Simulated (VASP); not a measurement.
## Run report: Ga2PN, geometry relaxation (part 3 of 3)

The same run, continued: Ga2PN (R3m, 4 atoms in the cell); Kohn-Sham DFT of a periodic cell, LDA, VASP PAW LDA potentials, recommended, no spin polarisation (VASP 6.6.1); cutoff 300 eV, 4×4×4 k-mesh, Gaussian smearing of 0.02 eV. 

Geometry of the input (Å; fractional positions):
```
0.0000  -2.4897  -2.4897
-2.4897  0.0000  -2.4897
2.4897  2.4897  -4.9793
Ga 0.5000  0.5000  0.5000
Ga 0.0000  0.0000  0.0000
N  0.8750  0.8750  0.3750
P  0.3750  0.3750  0.8750
```

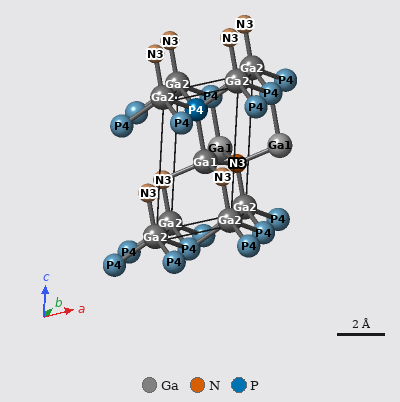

Figure 1. The geometry at step 7, counting from 0 (ball-and-stick view of the cell of the calculation, seen slightly off an axis; neighbours outside the cell are drawn fainter; atoms are numbered from 1 in the order of the input).

**Parts of OUTCAR, continued**
```
------------------------ aborting loop because EDIFF is reached ----------------------------------------

  FORCE on cell =-STRESS in cart. coord.  units (eV):
  Direction    XX          YY          ZZ          XY          YZ          ZX
  --------------------------------------------------------------------------------------
  Ewald    -963.04083  -963.04083  -963.04083   -25.15921    25.15921    25.15921
  Hartree   434.15900   434.15900   434.15903   -35.03330    35.03322    35.03322
  E(xc)    -192.21510  -192.21510  -192.21509    -0.01675     0.01675     0.01675
  Local     -18.64613   -18.64613   -18.64653    61.14563   -61.14560   -61.14560
  n-local    72.99338    70.74719    71.16334     0.49733    -1.09953    -0.12555
  augment   236.89376   236.89376   236.89337    -0.22422     0.22420     0.22420
  Kinetic   282.36112   279.05938   279.63888    -1.94743    -1.25730     3.21375
  Fock        0.00000     0.00000     0.00000     0.00000     0.00000     0.00000
  -------------------------------------------------------------------------------------
  Total       -0.0138886     -0.0138886     -0.0138886     -0.0149596      0.0149596      0.0149596
  in kB       -0.3833069     -0.3833069     -0.3833069     -0.4128653      0.4128653      0.4128653
  external PRESSURE =      -0.3833069 kB  Pullay stress =       0.0000000 kB

 VOLUME and BASIS-vectors are now :
 -----------------------------------------------------------------------------
  energy-cutoff  :      300.00
  volume of cell :       58.05
      direct lattice vectors                 reciprocal lattice vectors
    -0.000000000 -2.427217130 -2.427217130     0.103503596 -0.308490860 -0.103503596
    -2.427217130 -0.000000000 -2.427217130    -0.308490860  0.103503596 -0.103503596
     2.475528385  2.475528385 -4.902745515     0.101483668  0.101483668 -0.101483668

 POSITION                                       TOTAL-FORCE (eV/Angst)
 -----------------------------------------------------------------------------------
     -0.08633     -0.08633     -4.76810         0.009306      0.009306     -0.009306
     -2.29718     -2.29718     -4.98447        -0.006322     -0.006322      0.006322
     -1.19258     -1.19258     -6.08907        -0.005961     -0.005961      0.005961
      1.23342      1.23342     -6.08785         0.002978      0.002978     -0.002978
 -----------------------------------------------------------------------------------
    total drift:                                0.000636      0.000636     -0.000742

  FREE ENERGIE OF THE ION-ELECTRON SYSTEM (eV)
  ---------------------------------------------------
  free  energy   TOTEN  =       -23.2470564606 eV

  energy  without entropy=      -23.2466990716  energy(sigma->0) =      -23.24687777

--------------------------------------- Ionic step       15  -------------------------------------------

 number of electron      35.9999957 magnetization

 Free energy of the ion-electron system (eV)
  ---------------------------------------------------
  Ewald energy   TEWEN  =     -2889.54023368
  -Hartree energ DENC   =     -1302.18337771
  -exchange      EXHF   =         0.00000000
  -V(xc)+E(xc)   XCENC  =       115.18528014
  PAW double counting   =      4841.37222046    -5511.53235522
  entropy T*S    EENTRO =        -0.00035384
  eigenvalues    EBANDS =      -175.99622369
  Solvation  Ediel_sol  =         0.00000000
  ext. energy  EPLUGINS =         0.00000000
  ---------------------------------------------------
  free energy    TOTEN  =       -23.24706889 eV

  energy without entropy =      -23.24671506  energy(sigma->0) =      -23.24689198

 E-fermi :   6.8159     XC(G=0): -11.3518     alpha+bet :-12.8116

 val. band max:        6.8158823336   @ k =   0.0000   0.0000   0.2500
 cond. band min:       6.8667556281   @ k =   0.0000   0.0000   0.0000
 fundamental gap:      0.0508732945
 Fermi energy:         6.8158834221

 k-point     1 :       0.0000    0.0000    0.0000
  band No.  band energies     occupation
      1     -10.2461      2.00000
      2      -8.9773      2.00000
      3      -8.9728      2.00000
      4      -8.9728      2.00000
      5      -8.8464      2.00000
      6      -8.8464      2.00000
      7      -8.5884      2.00000
      8      -8.5884      2.00000
      9      -8.4606      2.00000
     10      -8.4187      2.00000
     11      -8.4187      2.00000
     12      -5.8654      2.00000
     13      -1.8048      2.00000
     14       3.6615      2.00000
     15       3.6615      2.00000
     16       5.1038      2.00000
     17       5.7249      2.00000
     18       6.8668      0.00032
     19       6.8668      0.00032
     20      10.9202      0.00000
     21      11.6506      0.00000
     22      11.6506      0.00000

 k-point     2 :       0.2500    0.0000    0.0000
  band No.  band energies     occupation
      1     -10.0864      2.00000
      2      -9.0300      2.00000
      3      -8.9298      2.00000
      4      -8.8752      2.00000
      5      -8.8280      2.00000
      6      -8.7595      2.00000
      7      -8.6774      2.00000
      8      -8.5478      2.00000
      9      -8.4610      2.00000
     10      -8.4164      2.00000
     11      -7.9913      2.00000
     12      -5.2182      2.00000
     13      -1.0926      2.00000
     14       1.0610      2.00000
     15       2.9624      2.00000
     16       3.0292      2.00000
     17       4.3160      2.00000
     18       5.5339      2.00000
     19       8.0079      0.00000
     20      10.0395      0.00000
     21      10.6003      0.00000
     22      12.2348      0.00000

 k-point     3 :       0.5000    0.0000    0.0000
  band No.  band energies     occupation
      1     -10.0004      2.00000
      2      -9.0066      2.00000
      3      -8.9078      2.00000
      4      -8.8967      2.00000
      5      -8.7863      2.00000
      6      -8.7671      2.00000
      7      -8.6257      2.00000
      8      -8.5202      2.00000
      9      -8.4941      2.00000
     10      -8.4000      2.00000
     11      -7.1568      2.00000
     12      -4.2982      2.00000
     13      -1.1227      2.00000
     14      -0.3525      2.00000
     15       1.8039      2.00000
     16       2.2068      2.00000
     17       2.5053      2.00000
     18       4.6595      2.00000
     19       8.5910      0.00000
     20       9.5585      0.00000
     21       9.9423      0.00000
     22      11.7024      0.00000

 k-point     4 :       0.2500    0.2500   -0.0000
  band No.  band energies     occupation
      1     -10.0846      2.00000
      2      -9.0324      2.00000
      3      -8.9329      2.00000
      4      -8.8745      2.00000
      5      -8.8282      2.00000
      6      -8.7704      2.00000
      7      -8.6628      2.00000
      8      -8.5451      2.00000
      9      -8.4569      2.00000
     10      -8.4148      2.00000
     11      -7.9627      2.00000
     12      -5.3402      2.00000
     13      -0.9242      2.00000
     14       1.0713      2.00000
     15       2.7315      2.00000
     16       2.9246      2.00000
     17       4.7259      2.00000
     18       5.7758      2.00000
     19       7.7175      0.00000
     20       9.7281      0.00000
     21      10.8061      0.00000
     22      12.1042      0.00000

 k-point     5 :       0.5000    0.2500    0.0000
  band No.  band energies     occupation
      1      -9.9972      2.00000
      2      -9.0186      2.00000
      3      -8.9303      2.00000
      4      -8.8778      2.00000
      5      -8.8162      2.00000
      6      -8.7290      2.00000
      7      -8.6051      2.00000
      8      -8.5445      2.00000
      9      -8.4661      2.00000
     10      -8.4237      2.00000
     11      -7.1979      2.00000
     12      -4.1835      2.00000
     13      -1.0895      2.00000
     14      -0.1243      2.00000
     15       1.2226      2.00000
     16       2.3121      2.00000
     17       2.7965      2.00000
     18       3.8478      2.00000
     19       9.0346      0.00000
     20      10.0890      0.00000
     21      10.5400      0.00000
     22      11.8717      0.00000

 [... the levels of 7 k-points are left out ...]

 k-point    13 :       0.0000    0.0000    0.5000
  band No.  band energies     occupation
      1     -10.1957      2.00000
      2      -8.9687      2.00000
      3      -8.9687      2.00000
      4      -8.9213      2.00000
      5      -8.8420      2.00000
      6      -8.8420      2.00000
      7      -8.5952      2.00000
      8      -8.5952      2.00000
      9      -8.4214      2.00000
     10      -8.4214      2.00000
     11      -8.2398      2.00000
     12      -6.8172      2.00000
     13       0.9272      2.00000
     14       1.5011      2.00000
     15       3.6981      2.00000
     16       3.6981      2.00000
     17       6.6646      2.00000
     18       6.6646      2.00000
     19       7.3867      0.00000
     20      10.2137      0.00000
     21      11.3997      0.00000
     22      11.9578      0.00000

------------------------ aborting loop because EDIFF is reached ----------------------------------------

  FORCE on cell =-STRESS in cart. coord.  units (eV):
  Direction    XX          YY          ZZ          XY          YZ          ZX
  --------------------------------------------------------------------------------------
  Ewald    -963.18119  -963.18119  -963.18119   -24.68560    24.68560    24.68560
  Hartree   434.05825   434.05825   434.05828   -34.70582    34.70574    34.70574
  E(xc)    -192.21940  -192.21940  -192.21939    -0.01693     0.01693     0.01693
  Local     -18.45289   -18.45289   -18.45329    60.35251   -60.35248   -60.35248
  n-local    73.03656    70.79023    71.20669     0.50431    -1.10660    -0.13289
  augment   236.89245   236.89245   236.89210    -0.22408     0.22404     0.22404
  Kinetic   282.37935   279.08065   279.65672    -1.94739    -1.25751     3.21451
  Fock        0.00000     0.00000     0.00000     0.00000     0.00000     0.00000
  -------------------------------------------------------------------------------------
  Total        0.0319130      0.0319130      0.0319130     -0.0000564      0.0000564      0.0000564
  in kB        0.8809759      0.8809759      0.8809759     -0.0015561      0.0015561      0.0015561
  external PRESSURE =       0.8809759 kB  Pullay stress =       0.0000000 kB

 VOLUME and BASIS-vectors are now :
 -----------------------------------------------------------------------------
  energy-cutoff  :      300.00
  volume of cell :       58.04
      direct lattice vectors                 reciprocal lattice vectors
    -0.000000000 -2.427176558 -2.427176558     0.103498735 -0.308502608 -0.103498735
    -2.427176558 -0.000000000 -2.427176558    -0.308502608  0.103498735 -0.103498735
     2.474847145  2.474847145 -4.902023703     0.101505139  0.101505139 -0.101505139

 POSITION                                       TOTAL-FORCE (eV/Angst)
 -----------------------------------------------------------------------------------
     -0.08612     -0.08612     -4.76823        -0.001112     -0.001112      0.001112
     -2.29743     -2.29743     -4.98410        -0.003050     -0.003050      0.003050
     -1.19329     -1.19329     -6.08824         0.005041      0.005041     -0.005041
      1.23309      1.23309     -6.08745        -0.000879     -0.000879      0.000879
 -----------------------------------------------------------------------------------
    total drift:                                0.000496      0.000496     -0.000598

  FREE ENERGIE OF THE ION-ELECTRON SYSTEM (eV)
  ---------------------------------------------------
  free  energy   TOTEN  =       -23.2470688949 eV

  energy  without entropy=      -23.2467150585  energy(sigma->0) =      -23.24689198

 reached required accuracy - stopping structural energy minimisation
```

**CONTCAR**
```
Ga2PN
   1.00000000000000
    -0.0000000000000000   -2.4271765577503657   -2.4271765577503657
    -2.4271765577503657   -0.0000000000000000   -2.4271765577503657
     2.4748471449604392    2.4748471449604392   -4.9020237027108022
  Ga              N               P
     2     1     1
Direct
     0.5111614101575283    0.5111614101575283    0.4665157695274160
     0.9868304570431476    0.9868304570431476    0.0395086288705572
     0.8747539379299302    0.8747539379299302    0.3757381862102092
     0.3772541948693941    0.3772541948693941    0.8682374153918178

  0.00000000E+00  0.00000000E+00  0.00000000E+00
  0.00000000E+00  0.00000000E+00  0.00000000E+00
  0.00000000E+00  0.00000000E+00  0.00000000E+00
  0.00000000E+00  0.00000000E+00  0.00000000E+00
```

**Trajectory as extended XYZ (Å, eV, eV/Å), 15 frames, from step=0 to step=14**
```
4
Lattice="0.0000 -2.4897 -2.4897 -2.4897 0.0000 -2.4897 2.4897 2.4897 -4.9793" Properties=species:S:1:pos:R:3:forces:R:3 step=0 energy=-22.37695
Ga    0.0000    0.0000   -4.9793   -2.1792  -2.1792   2.1792
Ga    0.0000    0.0000    0.0000    2.0475   2.0475  -2.0475
N    -1.2448   -1.2448   -6.2241   -0.0700  -0.0700   0.0700
P     1.2448    1.2448   -6.2241    0.2017   0.2017  -0.2017
4
Lattice="-0.0000 -2.4435 -2.4435 -2.4435 -0.0000 -2.4435 2.3992 2.3992 -4.8426" Properties=species:S:1:pos:R:3:forces:R:3 step=1 energy=-23.18567
Ga   -0.1239   -0.1239   -4.7630   -0.0881  -0.0881   0.0881
Ga   -2.3478   -2.3478   -4.9825    0.5043   0.5043  -0.5043
N    -1.2416   -1.2416   -6.0888    0.1332   0.1332  -0.1332
P     1.1924    1.1924   -6.0793   -0.5494  -0.5494   0.5494
4
Lattice="-0.0000 -2.4409 -2.4409 -2.4409 -0.0000 -2.4409 2.3942 2.3942 -4.8352" Properties=species:S:1:pos:R:3:forces:R:3 step=2 energy=-23.18756
Ga   -0.1307   -0.1307   -4.7512    0.0217   0.0217  -0.0217
Ga   -2.3401   -2.3401   -4.9827    0.3560   0.3560  -0.3560
N    -1.2414   -1.2414   -6.0814    0.1977   0.1977  -0.1977
P     1.1895    1.1895   -6.0714   -0.5754  -0.5754   0.5754
4
Lattice="-0.0000 -2.4608 -2.4608 -2.4608 -0.0000 -2.4608 2.4554 2.4554 -4.9161" Properties=species:S:1:pos:R:3:forces:R:3 step=3 energy=-23.22023
Ga   -0.1227   -0.1227   -4.7988    0.1370   0.1370  -0.1370
Ga   -2.3293   -2.3293   -5.0530   -0.1573  -0.1573   0.1573
N    -1.2264   -1.2264   -6.1558   -0.0026  -0.0026   0.0026
P     1.2082    1.2082   -6.1297    0.0230   0.0230  -0.0230
4
Lattice="-0.0000 -2.4539 -2.4539 -2.4539 -0.0000 -2.4539 2.4343 2.4343 -4.8882" Properties=species:S:1:pos:R:3:forces:R:3 step=4 energy=-23.23035
Ga   -0.1255   -0.1255   -4.7824    0.1267   0.1267  -0.1267
Ga   -2.3329   -2.3329   -5.0288   -0.0290  -0.0290   0.0290
N    -1.2316   -1.2316   -6.1301    0.0637   0.0637  -0.0637
P     1.2017    1.2017   -6.1095   -0.1614  -0.1614   0.1614
4
Lattice="-0.0000 -2.4305 -2.4305 -2.4305 -0.0000 -2.4305 2.4662 2.4662 -4.8967" Properties=species:S:1:pos:R:3:forces:R:3 step=5 energy=-23.24573
Ga   -0.0950   -0.0950   -4.7661    0.0413   0.0413  -0.0413
Ga   -2.3043   -2.3043   -4.9873    0.0771   0.0771  -0.0771
N    -1.1944   -1.1944   -6.0973   -0.0965  -0.0965   0.0965
P     1.2254    1.2254   -6.0865   -0.0219  -0.0219   0.0219
4
Lattice="-0.0000 -2.4294 -2.4294 -2.4294 -0.0000 -2.4294 2.4677 2.4677 -4.8971" Properties=species:S:1:pos:R:3:forces:R:3 step=6 energy=-23.24577
Ga   -0.0935   -0.0935   -4.7653    0.0380   0.0380  -0.0380
Ga   -2.3029   -2.3029   -4.9853    0.0804   0.0804  -0.0804
N    -1.1926   -1.1926   -6.0957   -0.1041  -0.1041   0.1041
P     1.2266    1.2266   -6.0854   -0.0143  -0.0143   0.0143
4
Lattice="-0.0000 -2.4272 -2.4272 -2.4272 -0.0000 -2.4272 2.4700 2.4700 -4.8972" Properties=species:S:1:pos:R:3:forces:R:3 step=7 energy=-23.24673
Ga   -0.0891   -0.0891   -4.7653   -0.0005  -0.0005   0.0005
Ga   -2.2965   -2.2965   -4.9851   -0.0447  -0.0447   0.0447
N    -1.1940   -1.1940   -6.0876    0.0037   0.0037  -0.0037
P     1.2274    1.2274   -6.0818    0.0414   0.0414  -0.0414
4
Lattice="-0.0000 -2.4277 -2.4277 -2.4277 -0.0000 -2.4277 2.4695 2.4695 -4.8972" Properties=species:S:1:pos:R:3:forces:R:3 step=8 energy=-23.24681
Ga   -0.0901   -0.0901   -4.7653    0.0080   0.0080  -0.0080
Ga   -2.2979   -2.2979   -4.9852   -0.0168  -0.0168   0.0168
N    -1.1937   -1.1937   -6.0894   -0.0205  -0.0205   0.0205
P     1.2272    1.2272   -6.0826    0.0292   0.0292  -0.0292
4
Lattice="-0.0000 -2.4272 -2.4272 -2.4272 -0.0000 -2.4272 2.4759 2.4759 -4.9031" Properties=species:S:1:pos:R:3:forces:R:3 step=9 energy=-23.24705
Ga   -0.0861   -0.0861   -4.7683    0.0083   0.0083  -0.0083
Ga   -2.2971   -2.2971   -4.9844   -0.0054  -0.0054   0.0054
N    -1.1925   -1.1925   -6.0891   -0.0044  -0.0044   0.0044
P     1.2338    1.2338   -6.0882    0.0015   0.0015  -0.0015
4
Lattice="-0.0000 -2.4272 -2.4272 -2.4272 -0.0000 -2.4272 2.4753 2.4753 -4.9025" Properties=species:S:1:pos:R:3:forces:R:3 step=10 energy=-23.24706
Ga   -0.0865   -0.0865   -4.7680    0.0088   0.0088  -0.0088
Ga   -2.2972   -2.2972   -4.9845   -0.0065  -0.0065   0.0065
N    -1.1926   -1.1926   -6.0891   -0.0064  -0.0064   0.0064
P     1.2332    1.2332   -6.0876    0.0042   0.0042  -0.0042
4
Lattice="-0.0000 -2.4272 -2.4272 -2.4272 -0.0000 -2.4272 2.4754 2.4754 -4.9026" Properties=species:S:1:pos:R:3:forces:R:3 step=11 energy=-23.24706
Ga   -0.0864   -0.0864   -4.7680    0.0073   0.0073  -0.0073
Ga   -2.2972   -2.2972   -4.9845   -0.0064  -0.0064   0.0064
N    -1.1926   -1.1926   -6.0891   -0.0050  -0.0050   0.0050
P     1.2333    1.2333   -6.0877    0.0041   0.0041  -0.0041
4
Lattice="-0.0000 -2.4272 -2.4272 -2.4272 -0.0000 -2.4272 2.4757 2.4757 -4.9029" Properties=species:S:1:pos:R:3:forces:R:3 step=12 energy=-23.24706
Ga   -0.0862   -0.0862   -4.7682    0.0071   0.0071  -0.0071
Ga   -2.2972   -2.2972   -4.9845   -0.0061  -0.0061   0.0061
N    -1.1926   -1.1926   -6.0891   -0.0043  -0.0043   0.0043
P     1.2336    1.2336   -6.0880    0.0032   0.0032  -0.0032
4
Lattice="-0.0000 -2.4272 -2.4272 -2.4272 -0.0000 -2.4272 2.4755 2.4755 -4.9027" Properties=species:S:1:pos:R:3:forces:R:3 step=13 energy=-23.24706
Ga   -0.0863   -0.0863   -4.7681    0.0093   0.0093  -0.0093
Ga   -2.2972   -2.2972   -4.9845   -0.0063  -0.0063   0.0063
N    -1.1926   -1.1926   -6.0891   -0.0060  -0.0060   0.0060
P     1.2334    1.2334   -6.0879    0.0030   0.0030  -0.0030
4
Lattice="-0.0000 -2.4272 -2.4272 -2.4272 -0.0000 -2.4272 2.4748 2.4748 -4.9020" Properties=species:S:1:pos:R:3:forces:R:3 step=14 energy=-23.24707
Ga   -0.0861   -0.0861   -4.7682   -0.0011  -0.0011   0.0011
Ga   -2.2974   -2.2974   -4.9841   -0.0031  -0.0031   0.0031
N    -1.1933   -1.1933   -6.0882    0.0050   0.0050  -0.0050
P     1.2331    1.2331   -6.0874   -0.0009  -0.0009   0.0009
```

Timing: the LDA cell relaxation behind this (4 atoms in its input) took 28 s of wall time on one MPI rank of Intel Xeon 6975P-C (Granite Rapids). Launch command: `mpirun -np 1 vasp_std > vasp.out`. The host was shared with other jobs, which can slow a run.

A second look at the settings:

A setting needs another look in the VASP run above. ENCUT = 300 eV lies below the default cutoff (ENMAX) of the N potential. An incomplete basis shows most in the stress, where it acts as a false pressure (Pulay stress), and so also in a relaxed cell. The usual choice for stresses is about 1.3 times the largest ENMAX.

So the calculation was run again with this line in the INCAR, and nothing else changed:

```
ENCUT = 520
```

|  | first run | second run |
| --- | --- | --- |
| relaxed volume per atom (Å³) | 14.51 | 15.23 |
| relaxed length of the first cell vector (Å) | 3.433 | 3.491 |
| relaxed length of the third cell vector (Å) | 6.023 | 6.115 |

With the change the relaxed volume per atom grows by 0.72 Å³ (5.0 %). As far as this setting goes, the second run's values are the better ones. The other settings and the input cell are as before, and weren't tested. The table's cell vectors are those of the input file, which needn't be the axes named or drawn above.

Both runs used VASP 6.6.1, the later one in a build with local bug fixes that don't change this comparison. The second took 131 s on one core of an Intel Xeon Platinum 8259CL, on a shared host.
